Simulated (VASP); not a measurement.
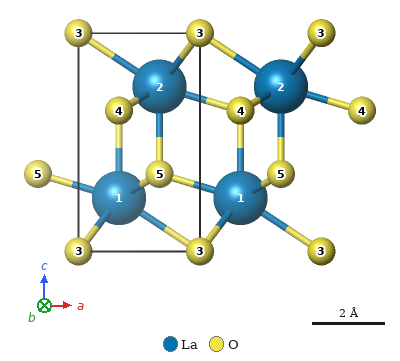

This is the input geometry for a relaxation of crystalline La₂O₃ (a generated structure, set up in P-3m1). The picture is a ball-and-stick view of the cell of the calculation, repeated 2 × 1 × 1 with one cell outlined, seen along the b axis.

The run lets cell and atoms move.

Level of theory: Kohn-Sham DFT of a periodic cell, PBE, VASP PAW PBE potentials, recommended (VASP 6.6.1).

Input
```
  ALGO = Normal
  EDIFF = 1E-7
  EDIFFG = -0.005
  ENCUT = 230
  GGA = PE
  IBRION = 2
  ISIF = 3
  ISMEAR = 0
  KPAR = 2
  LASPH = T
  LCHARG = F
  LREAL = F
  LWAVE = F
  NELM = 120
  NSW = 40
  PREC = Accurate
  SIGMA = 0.02
```

Command:
```bash
cat potpaw_PBE.64/La/POTCAR potpaw_PBE.64/O/POTCAR > POTCAR
mpirun -np 2 vasp_std > vasp.out
```

The structure:
```xyz
5
Lattice="3.9200 0.0000 0.0000 -1.9600 3.3948 0.0000 0.0000 0.0000 6.1000" Properties=species:S:1:pos:R:3 pbc="T T T"
La    0.0000    2.2632    1.4945
La    1.9600    1.1316    4.6055
O     0.0000    0.0000    0.0000
O     0.0000    2.2632    3.9345
O     1.9600    1.1316    2.1655
```

### Predict the outcome.

The largest moves relative to the cell, 0.081 Å, are those of La1 and La2. La1 goes along −c. Largest moves by element: La 0.081 Å, O 0.023 Å. The drawn cell changes as follows: a = b 3.920 → 3.664 Å (−6.5 %), c 6.100 → 5.424 Å (−11.1 %); the volume changes by −22.3 %. Near-neighbour distances that change, for instance: La1–La2 3.749 → 3.272 Å, La1–O3 2.712 → 2.456 Å, La1–O4 2.440 → 2.273 Å, La1–O5 2.361 → 2.215 Å. Bond angles that change, for instance: La1–O3–La1 92.6° → 96.5°, La1–O3–La2 87.4° → 83.5°. The space group stays P-3m1 (No. 164). After 16 geometry steps the energy has fallen by 999 meV per atom. Largest force component: 0.17 eV/Å at the start, 0.0022 eV/Å at the end. The pressure goes from −77.35 to 0.00 GPa. At step 1 the optimiser overshot: the energy rose above the start, and later steps came back. The volume changes by over a tenth within one run on a fixed set of plane waves, so the end point should be relaxed again from the new cell.

After the run, drawn alike:

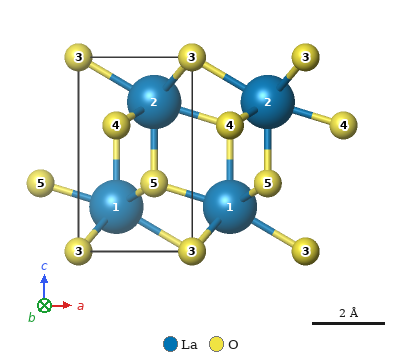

Run time: the PBE cell relaxation behind this (5 atoms in its input) took 7.6 min of wall time on 2 MPI ranks of Intel Xeon Platinum 8375C (Ice Lake). The host was shared with other jobs.

Checking the settings:

A setting needs another look in the VASP run above. ENCUT = 230 eV lies below the default cutoff (ENMAX) of the O potential. An incomplete basis shows most in the stress, where it acts as a false pressure (Pulay stress), and so also in a relaxed cell. The usual choice for stresses is about 1.3 times the largest ENMAX.

The run was repeated with this line in the INCAR, and nothing else changed:

```
ENCUT = 520
```

|  | first run | second run |
| --- | --- | --- |
| relaxed volume per atom (Å³) | 12.61 | 16.60 |
| relaxed length of the first cell vector (Å) | 3.664 | 3.937 |
| relaxed length of the third cell vector (Å) | 5.424 | 6.181 |
| gap on the k mesh (eV) | 3.95 | 3.85 |

With the change the relaxed volume per atom grows by 3.99 Å³ (32 %) and the gap falls by 0.10 eV. As far as this setting goes, the second run's values are the better ones. The other settings and the input cell are as before, and weren't tested. The table's cell vectors are those of the input file, which needn't be the axes named or drawn above.

Both runs used VASP 6.6.1, the later one in a build with local bug fixes that don't change this comparison. The second took 6.2 min on one core of an Intel Xeon 6975P-C, on a shared host.
